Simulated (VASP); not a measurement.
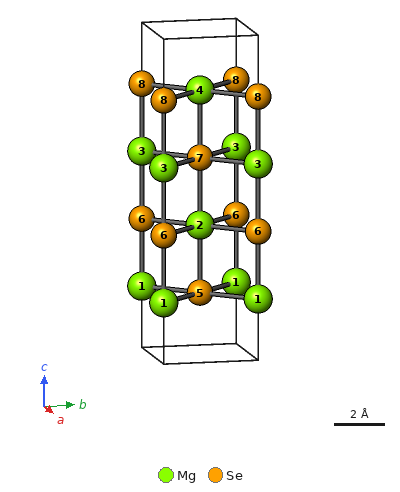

Figure 1. The structure as given in the input (ball-and-stick view of the cell of the calculation, seen slightly off an axis; atoms are numbered from 1 in the order of the input).

# Geometry relaxation of MgSe (part 1 of 4)

MgSe (slab, 8 atoms in the cell), computed with Kohn-Sham DFT of a periodic cell, PBE, VASP PAW PBE potentials, recommended, no spin polarisation (VASP 6.6.1).

## OSZICAR
```
N       E                     dE             d eps       ncg     rms          rms(c)
DAV:   1     0.159451449285E+03    0.15945E+03   -0.11859E+04   420   0.123E+03
DAV:   2    -0.131415489742E+02   -0.17259E+03   -0.16483E+03   589   0.176E+02
DAV:   3    -0.305684918041E+02   -0.17427E+02   -0.17319E+02   518   0.645E+01
DAV:   4    -0.309223221944E+02   -0.35383E+00   -0.35328E+00   490   0.106E+01
DAV:   5    -0.309292295025E+02   -0.69073E-02   -0.69061E-02   498   0.154E+00    0.600E+00
DAV:   6    -0.294988710538E+02    0.14304E+01   -0.23543E+00   480   0.591E+00    0.379E+00
DAV:   7    -0.292393398408E+02    0.25953E+00   -0.10187E+00   490   0.417E+00    0.175E+00
DAV:   8    -0.292421434822E+02   -0.28036E-02   -0.72086E-02   557   0.146E+00    0.220E-01
DAV:   9    -0.292430189232E+02   -0.87544E-03   -0.63324E-03   500   0.456E-01    0.204E-01
DAV:  10    -0.292436887697E+02   -0.66985E-03   -0.12092E-03   501   0.179E-01    0.105E-01
DAV:  11    -0.292447389529E+02   -0.10502E-02   -0.16024E-03   455   0.191E-01    0.789E-02
DAV:  12    -0.292448811553E+02   -0.14220E-03   -0.21548E-04   490   0.713E-02    0.698E-02
DAV:  13    -0.292448731929E+02    0.79624E-05   -0.19902E-04   564   0.851E-02    0.121E-02
DAV:  14    -0.292448910607E+02   -0.17868E-04   -0.77027E-05   460   0.482E-02    0.227E-02
DAV:  15    -0.292448909603E+02    0.10039E-06   -0.14776E-05   460   0.202E-02    0.746E-03
DAV:  16    -0.292448910140E+02   -0.53748E-07   -0.52873E-06   505   0.122E-02
   1 F= -.29244891E+02 E0= -.29244891E+02  d E =-.292449E+02
       N       E                     dE             d eps       ncg     rms          rms(c)
DAV:   1    -0.292881956173E+02   -0.43305E-01   -0.10065E+00   440   0.497E+00    0.325E-01
DAV:   2    -0.292914388590E+02   -0.32432E-02   -0.47852E-02   490   0.111E+00    0.166E-01
DAV:   3    -0.292910800168E+02    0.35884E-03   -0.17143E-03   480   0.256E-01    0.132E-01
DAV:   4    -0.292909163082E+02    0.16371E-03   -0.56595E-04   465   0.156E-01    0.617E-02
DAV:   5    -0.292909183622E+02   -0.20540E-05   -0.34569E-04   560   0.114E-01    0.131E-02
DAV:   6    -0.292909325411E+02   -0.14179E-04   -0.98647E-05   455   0.517E-02    0.140E-02
DAV:   7    -0.292909327958E+02   -0.25466E-06   -0.68633E-06   475   0.122E-02
   2 F= -.29290933E+02 E0= -.29290933E+02  d E =-.460418E-01
       N       E                     dE             d eps       ncg     rms          rms(c)
DAV:   1    -0.293307340999E+02   -0.39802E-01   -0.90316E+00   430   0.148E+01    0.104E+00
DAV:   2    -0.293609087968E+02   -0.30175E-01   -0.44317E-01   480   0.331E+00    0.535E-01
DAV:   3    -0.293575284269E+02    0.33804E-02   -0.15221E-02   490   0.739E-01    0.419E-01
DAV:   4    -0.293558752715E+02    0.16532E-02   -0.56484E-03   483   0.474E-01    0.199E-01
DAV:   5    -0.293559591979E+02   -0.83926E-04   -0.32831E-03   557   0.320E-01    0.466E-02
DAV:   6    -0.293560549526E+02   -0.95755E-04   -0.62357E-04   465   0.130E-01    0.319E-02
DAV:   7    -0.293560709499E+02   -0.15997E-04   -0.15395E-04   485   0.605E-02    0.200E-02
DAV:   8    -0.293560820608E+02   -0.11111E-04   -0.22285E-05   450   0.314E-02    0.624E-03
DAV:   9    -0.293560871877E+02   -0.51268E-05   -0.13005E-05   493   0.198E-02    0.630E-03
DAV:  10    -0.293560870729E+02    0.11479E-06   -0.16486E-06   348   0.818E-03
   3 F= -.29356087E+02 E0= -.29356087E+02  d E =-.111196E+00
       N       E                     dE             d eps       ncg     rms          rms(c)
DAV:   1    -0.293739540123E+02   -0.17867E-01   -0.76114E-01   435   0.454E+00    0.299E-01
DAV:   2    -0.293772132605E+02   -0.32592E-02   -0.39905E-02   475   0.974E-01    0.168E-01
DAV:   3    -0.293771400035E+02    0.73257E-04   -0.61876E-04   511   0.146E-01    0.135E-01
DAV:   4    -0.293771150435E+02    0.24960E-04   -0.20898E-04   475   0.827E-02    0.587E-02
DAV:   5    -0.293771288822E+02   -0.13839E-04   -0.10064E-04   519   0.524E-02    0.744E-03
DAV:   6    -0.293771303634E+02   -0.14812E-05   -0.21107E-05   475   0.224E-02    0.712E-03
DAV:   7    -0.293771304818E+02   -0.11840E-06   -0.32173E-06   452   0.878E-03
   4 F= -.29377130E+02 E0= -.29377130E+02  d E =-.210434E-01
       N       E                     dE             d eps       ncg     rms          rms(c)
DAV:   1    -0.293776629351E+02   -0.53257E-03   -0.51801E+00   440   0.118E+01    0.810E-01
DAV:   2    -0.294001113958E+02   -0.22448E-01   -0.27494E-01   485   0.255E+00    0.448E-01
DAV:   3    -0.293995881275E+02    0.52327E-03   -0.43290E-03   514   0.388E-01    0.359E-01
DAV:   4    -0.293994140530E+02    0.17407E-03   -0.14456E-03   485   0.219E-01    0.155E-01
DAV:   5    -0.293995097889E+02   -0.95736E-04   -0.68656E-04   519   0.139E-01    0.207E-02
DAV:   6    -0.293995188896E+02   -0.91007E-05   -0.14269E-04   465   0.581E-02    0.175E-02
DAV:   7    -0.293995205679E+02   -0.16783E-05   -0.20343E-05   465   0.222E-02    0.132E-02
DAV:   8    -0.293995204357E+02    0.13221E-06   -0.66786E-06   502   0.166E-02
   5 F= -.29399520E+02 E0= -.29399520E+02  d E =-.434334E-01
       N       E                     dE             d eps       ncg     rms          rms(c)
DAV:   1    -0.294060568803E+02   -0.65363E-02   -0.26105E-01   430   0.251E+00    0.265E-01
DAV:   2    -0.294070026881E+02   -0.94581E-03   -0.11272E-02   475   0.568E-01    0.586E-02
DAV:   3    -0.294069638489E+02    0.38839E-04   -0.27822E-04   495   0.106E-01    0.348E-02
DAV:   4    -0.294070012423E+02   -0.37393E-04   -0.24425E-04   525   0.821E-02    0.125E-02
DAV:   5    -0.294070076095E+02   -0.63672E-05   -0.41767E-05   485   0.347E-02    0.128E-02
DAV:   6    -0.294070132595E+02   -0.56501E-05   -0.74078E-06   470   0.140E-02    0.381E-03
DAV:   7    -0.294070134775E+02   -0.21800E-06   -0.94951E-06   470   0.158E-02
   6 F= -.29407013E+02 E0= -.29407013E+02  d E =-.749304E-02
       N       E                     dE             d eps       ncg     rms          rms(c)
DAV:   1    -0.294074580370E+02   -0.44478E-03   -0.33420E-02   420   0.901E-01    0.936E-02
DAV:   2    -0.294075799267E+02   -0.12189E-03   -0.14418E-03   475   0.204E-01    0.208E-02
DAV:   3    -0.294075752321E+02    0.46946E-05   -0.35451E-05   495   0.379E-02    0.126E-02
DAV:   4    -0.294075804858E+02   -0.52537E-05   -0.31526E-05   525   0.295E-02    0.443E-03
DAV:   5    -0.294075813628E+02   -0.87698E-06   -0.54558E-06   480   0.126E-02
   7 F= -.29407581E+02 E0= -.29407581E+02  d E =-.806093E-02
       N       E                     dE             d eps       ncg     rms          rms(c)
DAV:   1    -0.294076930384E+02   -0.11255E-03   -0.18875E-02   445   0.709E-01    0.495E-02
DAV:   2    -0.294077801722E+02   -0.87134E-04   -0.10095E-03   470   0.156E-01    0.243E-02
DAV:   3    -0.294077783503E+02    0.18220E-05   -0.10344E-05   495   0.191E-02    0.193E-02
DAV:   4    -0.294077778381E+02    0.51219E-06   -0.83152E-06   455   0.142E-02
   8 F= -.29407778E+02 E0= -.29407778E+02  d E =-.196475E-03
       N       E                     dE             d eps       ncg     rms          rms(c)
DAV:   1    -0.294077557767E+02    0.22574E-04   -0.18345E-02   435   0.699E-01    0.481E-02
DAV:   2    -0.294078386573E+02   -0.82881E-04   -0.96975E-04   480   0.152E-01    0.236E-02
DAV:   3    -0.294078368200E+02    0.18374E-05   -0.10569E-05   480   0.192E-02    0.188E-02
DAV:   4    -0.294078365890E+02    0.23098E-06   -0.95009E-06   450   0.150E-02
   9 F= -.29407837E+02 E0= -.29407837E+02  d E =-.255226E-03
```

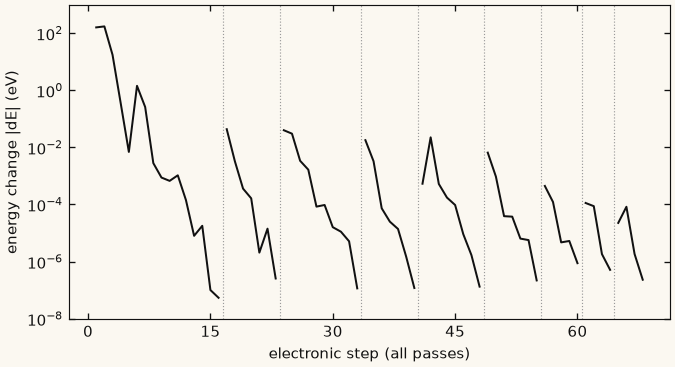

Figure 2. Convergence of the self-consistent field: energy change |dE| against the electronic step. Each stretch between dotted lines is the SCF of one geometry step of a relaxation. The 9 ionic steps take 4 to 16 electronic steps each. The density is held fixed in the first few steps, and dE rises again when its update begins.

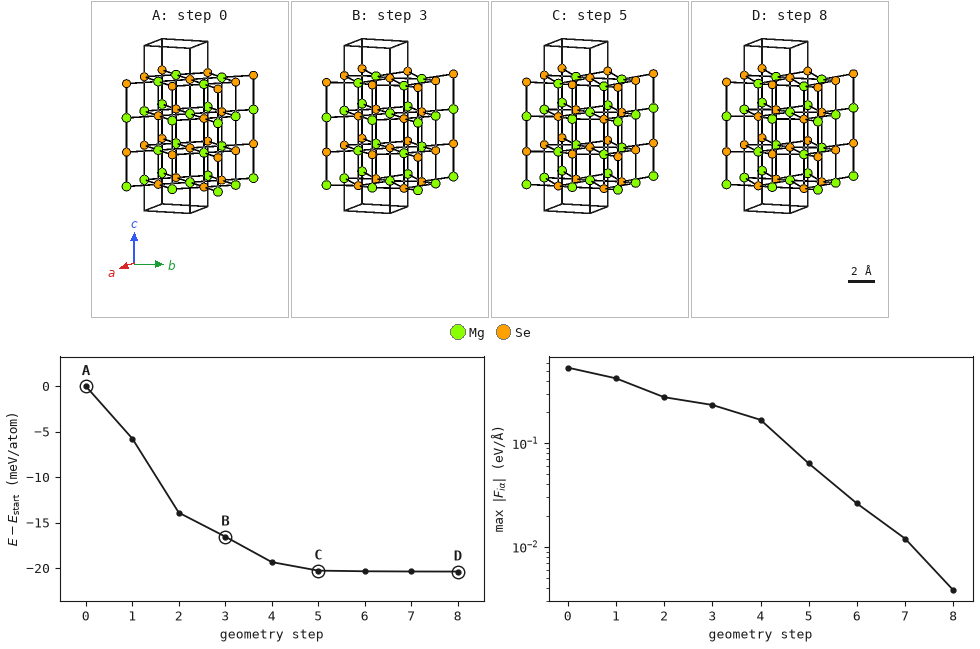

Figure 3. Frames of the relaxation (ball-and-stick view of the cell of the calculation, repeated 2 × 2 × 1, seen slightly off an axis) above the curves, on which the letters mark them (steps are counted from 0).

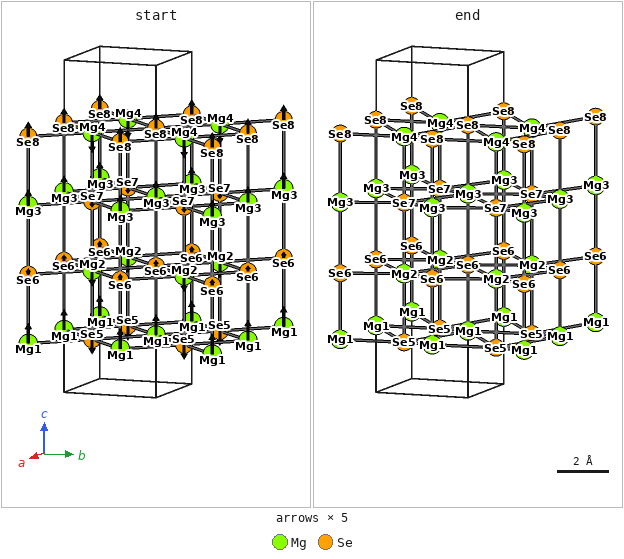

Figure 4. Before (left) and after (right) the relaxation, at one scale (ball-and-stick view of the cell of the calculation, repeated 2 × 2 × 1, seen slightly off an axis). The black arrows give the displacements, magnified 5 times. The largest moves, 0.17 Å, are those of Mg1 and Mg4. By element the largest moves are Mg 0.17 Å, Se 0.12 Å. The cell doesn't change. Among the contacts that change: Mg1–Se6 2.752 → 2.637 Å, Mg2–Se7 2.752 → 2.832 Å, Mg1–Se5 2.752 → 2.767 Å, Mg2–Se5 2.752 → 2.743 Å. Among the angles that change: Se5–Mg1–Se5 180.0° → 168.0°, Mg1–Se5–Mg1 180.0° → 168.0°, Se6–Mg2–Se6 180.0° → 172.4°. After 8 geometry steps the energy has fallen by 20.4 meV per atom. Largest force component: 0.54 eV/Å at the start, 0.0038 eV/Å at the end. (Atoms are counted from 1 in the order of the input.)

## Parts of OUTCAR
```
EDIFF = 1E-6
   EDIFFG = -0.01
   ENCUT = 520
   GGA = PE
   IBRION = 2
   ISIF = 2
   ISMEAR = 0
   LASPH = True
   LREAL = False
   NELM = 120
   NSW = 90
   PREC = Accurate

 ion  position               nearest neighbor table
   1  0.000  0.000  0.189-   5 2.75   5 2.75   5 2.75   5 2.75   6 2.75
   2  0.500  0.500  0.396-   7 2.75   6 2.75   6 2.75   6 2.75   6 2.75   5 2.75
   3  0.000  0.000  0.604-   6 2.75   7 2.75   7 2.75   7 2.75   7 2.75   8 2.75
   4  0.500  0.500  0.811-   8 2.75   8 2.75   8 2.75   8 2.75   7 2.75
   5  0.500  0.500  0.189-   1 2.75   1 2.75   1 2.75   1 2.75   2 2.75
   6  0.000  0.000  0.396-   3 2.75   2 2.75   2 2.75   2 2.75   2 2.75   1 2.75
   7  0.500  0.500  0.604-   2 2.75   3 2.75   3 2.75   3 2.75   3 2.75   4 2.75
   8  0.000  0.000  0.811-   4 2.75   4 2.75   4 2.75   4 2.75   3 2.75

  LATTYP: Found a simple tetragonal cell.
 ALAT       =     3.8921703300
 C/A-ratio  =     3.4059506332

  Lattice vectors:

 A1 = (   3.8921703300,   0.0000000000,   0.0000000000)
 A2 = (   0.0000000000,   3.8921703300,   0.0000000000)
 A3 = (   0.0000000000,   0.0000000000,  13.2565400000)

Analysis of symmetry for initial positions (statically):
=====================================================================
 Subroutine PRICEL returns:
 Original cell was already a primitive cell.

 Routine SETGRP: Setting up the symmetry group for a
 simple tetragonal supercell.

 Subroutine GETGRP returns: Found 16 space group operations
 (whereof  8 operations were pure point group operations)
 out of a pool of 16 trial point group operations.

The static configuration has the point symmetry C_4v.
 The point group associated with its full space group is D_4h.

Analysis of symmetry for dynamics (positions and initial velocities):
=====================================================================
 Subroutine PRICEL returns:
 Original cell was already a primitive cell.

 Routine SETGRP: Setting up the symmetry group for a
 simple tetragonal supercell.

 Subroutine GETGRP returns: Found 16 space group operations
 (whereof  8 operations were pure point group operations)
 out of a pool of 16 trial point group operations.

The dynamic configuration has the point symmetry C_4v.
 The point group associated with its full space group is D_4h.

 Subroutine INISYM returns: Found 16 space group operations
 (whereof  8 operations are pure point group operations),
 and found     1 'primitive' translations

----------------------------------------------------------------------------------------

                                     Primitive cell

  volume of cell :     200.8232

  direct lattice vectors                    reciprocal lattice vectors
     3.892170330  0.000000000  0.000000000     0.256926063  0.000000000  0.000000000
     0.000000000  3.892170330  0.000000000     0.000000000  0.256926063  0.000000000
     0.000000000  0.000000000 13.256540000     0.000000000  0.000000000  0.075434465

  length of vectors
     3.892170330  3.892170330 13.256540000     0.256926063  0.256926063  0.075434465

  position of ions in fractional coordinates (direct lattice)
     0.000000000  0.000000000  0.188586160
     0.500000000  0.500000000  0.396195390
     0.000000000  0.000000000  0.603804610
     0.500000000  0.500000000  0.811413840
     0.500000000  0.500000000  0.188586160
     0.000000000  0.000000000  0.396195390
     0.500000000  0.500000000  0.603804610
     0.000000000  0.000000000  0.811413840

  ion indices of the primitive-cell ions
   primitive index   ion index
                 1           1
                 2           2
                 3           3
                 4           4
                 5           5
                 6           6
                 7           7
                 8           8

----------------------------------------------------------------------------------------

 KPOINTS: k-points

Automatic generation of k-mesh.
 Grid dimensions read from file:
 generate k-points for:    7    7    1

 Generating k-lattice:

  Cartesian coordinates                     Fractional coordinates (reciprocal lattice)
     0.036703723  0.000000000  0.000000000     0.142857143  0.000000000  0.000000000
     0.000000000  0.036703723  0.000000000     0.000000000  0.142857143  0.000000000
     0.000000000  0.000000000  0.075434465     0.000000000  0.000000000  1.000000000

  Length of vectors
     0.036703723  0.036703723  0.075434465

  Shift w.r.t. Gamma in fractional coordinates (k-lattice)
     0.000000000  0.000000000  0.000000000

 Subroutine IBZKPT returns following result:
 ===========================================

 Found     10 irreducible k-points:

 Following reciprocal coordinates:
            Coordinates               Weight
  0.000000  0.000000  0.000000      1.000000
  0.142857  0.000000  0.000000      4.000000
  0.285714  0.000000  0.000000      4.000000
  0.428571  0.000000  0.000000      4.000000
  0.142857  0.142857  0.000000      4.000000
  0.285714  0.142857  0.000000      8.000000
  0.428571  0.142857  0.000000      8.000000
  0.285714  0.285714  0.000000      4.000000
  0.428571  0.285714  0.000000      8.000000
  0.428571  0.428571  0.000000      4.000000
   k-points           NKPTS =     10   k-points in BZ     NKDIM =     10   number of bands    NBANDS=     21
   number of dos      NEDOS =    301   number of ions     NIONS =      8
   total plane-waves  NPLWV =  90000
   dimension x,y,z NGX =    30 NGY =   30 NGZ =  100
   dimension x,y,z NGXF=    60 NGYF=   60 NGZF=  200
   ions per type =               4   4
   NGX,Y,Z   is equivalent  to a cutoff of  12.81, 12.81, 12.54 a.u.
   NGXF,Y,Z  is equivalent  to a cutoff of  25.63, 25.63, 25.08 a.u.
 SYSTEM =  unknown system
   PREC   = accura    normal or accurate (medium, high low for compatibility)
   ISTART =      0    job   : 0-new  1-cont  2-samecut
   ICHARG =      2    charge: 1-file 2-atom 10-const
   ISPIN  =      1    spin polarized calculation?
   LNONCOLLINEAR =      F non collinear calculations
   LSORBIT =      F    spin-orbit coupling
   LASPH  =      T    aspherical Exc in radial PAW
   ENCUT  =  520.0 eV  38.22 Ry    6.18 a.u.   7.24  7.24 24.65*2*pi/ulx,y,z
   NELM   =    120;   NELMIN=  2; NELMDL= -5     # of ELM steps
   EDIFF  = 0.1E-05   stopping-criterion for ELM
   LREAL  =      F    real-space projection
   EDIFFG = -.1E-01   stopping-criterion for IOM
   NSW    =     90    number of steps for IOM
   IBRION =      2    ionic relax: 0-MD 1-quasi-New 2-CG
   NFREE  =      1    steps in history (QN), initial steepest desc. (CG)
   ISIF   =      2    stress and relaxation
   ISYM   =      2    0-nonsym 1-usesym 2-fastsym
   POTIM  = 0.5000    time-step for ionic-motion
   TEBEG  =    0.0;   TEEND  =   0.0 temperature during run
   PSTRESS=    0.0 pullay stress
   NELECT =      32.0000    total number of electrons
   NUPDOWN=      -1.0000    fix difference up-down
   EMIN   =  10.00;   EMAX   =-10.00  energy-range for DOS
   EFERMI =   0.00;   METHOD = LEGACY
   ISMEAR =     0;   SIGMA  =   0.03  broadening in eV -4-tet -1-fermi 0-gaus
   EFERMI_NEDOS =   21; number of points for ismear=-14 and -15
   IALGO  =     38    algorithm
   IMIX   =      4    mixing-type and parameters
     AMIX     =   0.40;   BMIX     =  1.00
     AMIX_MAG =   1.60;   BMIX_MAG =  1.00
  volume/ion in A,a.u.               =      25.10       169.40
  Fermi-wavevector in a.u.,A,eV,Ry     =   0.887538  1.677203 10.717627  0.787723
  Thomas-Fermi vector in A             =   2.008849
   LORBIT       =      0    0 simple, 1 ext, 2 COOP (PROOUT), +10 PAW based schemes
   GGA     = PE    functional components
   LHFCALC =     F    Hartree Fock is set to
   AEXX    =    0.0000 exact exchange contribution
   IVDW    =     0    specifies the selected vdW correction
   LEPSILON=     F    determine dielectric tensor
   LRPA    =     F    only Hartree local field effects (RPA)
 conjugate gradient relaxation of ions
 non-spin polarized calculation
 Gauss-broadening in eV      SIGMA  =   0.03
  energy-cutoff  :      520.00
  volume of cell :      200.82
 maximum number of plane-waves:      5424
 NGX is ok and might be reduce to    30
   NGX = 15   NGY = 15   NGZ = 49

--------------------------------------- Ionic step        1  -------------------------------------------
```

Run time: the PBE relaxation behind this (8 atoms in its input) took 4.4 min (wall time) on 2 MPI ranks of Intel Xeon Platinum 8259CL (Skylake/Cascade Lake). Launch command: `mpirun -np 2 vasp_std > vasp.out`. The host was shared with other jobs.

Checking the settings:

The output of the VASP run above holds a warning:

```
The minimum charge density times volume of the cell along the axis
of the dipole correction is larger 1E-1, which could mean that your
workfunction is not accurate as there is no field free region in
your cell. Please consider either increasing the size of your cell
along the dipole correction (vacuum dimension) or perhaps
increasing the precision of your calculation.
```

The vacuum is too thin. The density hasn't died away where the dipole correction puts its step in the potential, so the correction isn't reliable.

The run was repeated with 8 Å more vacuum around the slab, and nothing else changed.

The warning no longer appears.

|  | first run | second run |
| --- | --- | --- |
| gap on the k mesh (eV) | 2.09 | 2.18 |
| energy per atom, σ → 0 (eV) | -3.6760 | -3.6732 |

With the change the gap rises by 0.09 eV and the energy per atom rises by 0.0028 eV. As far as this setting goes, the second run's values are the better ones. The other settings are as before, and weren't tested.

Both runs used VASP 6.6.1, the later one in a build with local bug fixes that don't change this comparison. The second took 7.6 min on one core of an Intel Xeon 6975P-C, on a shared host.
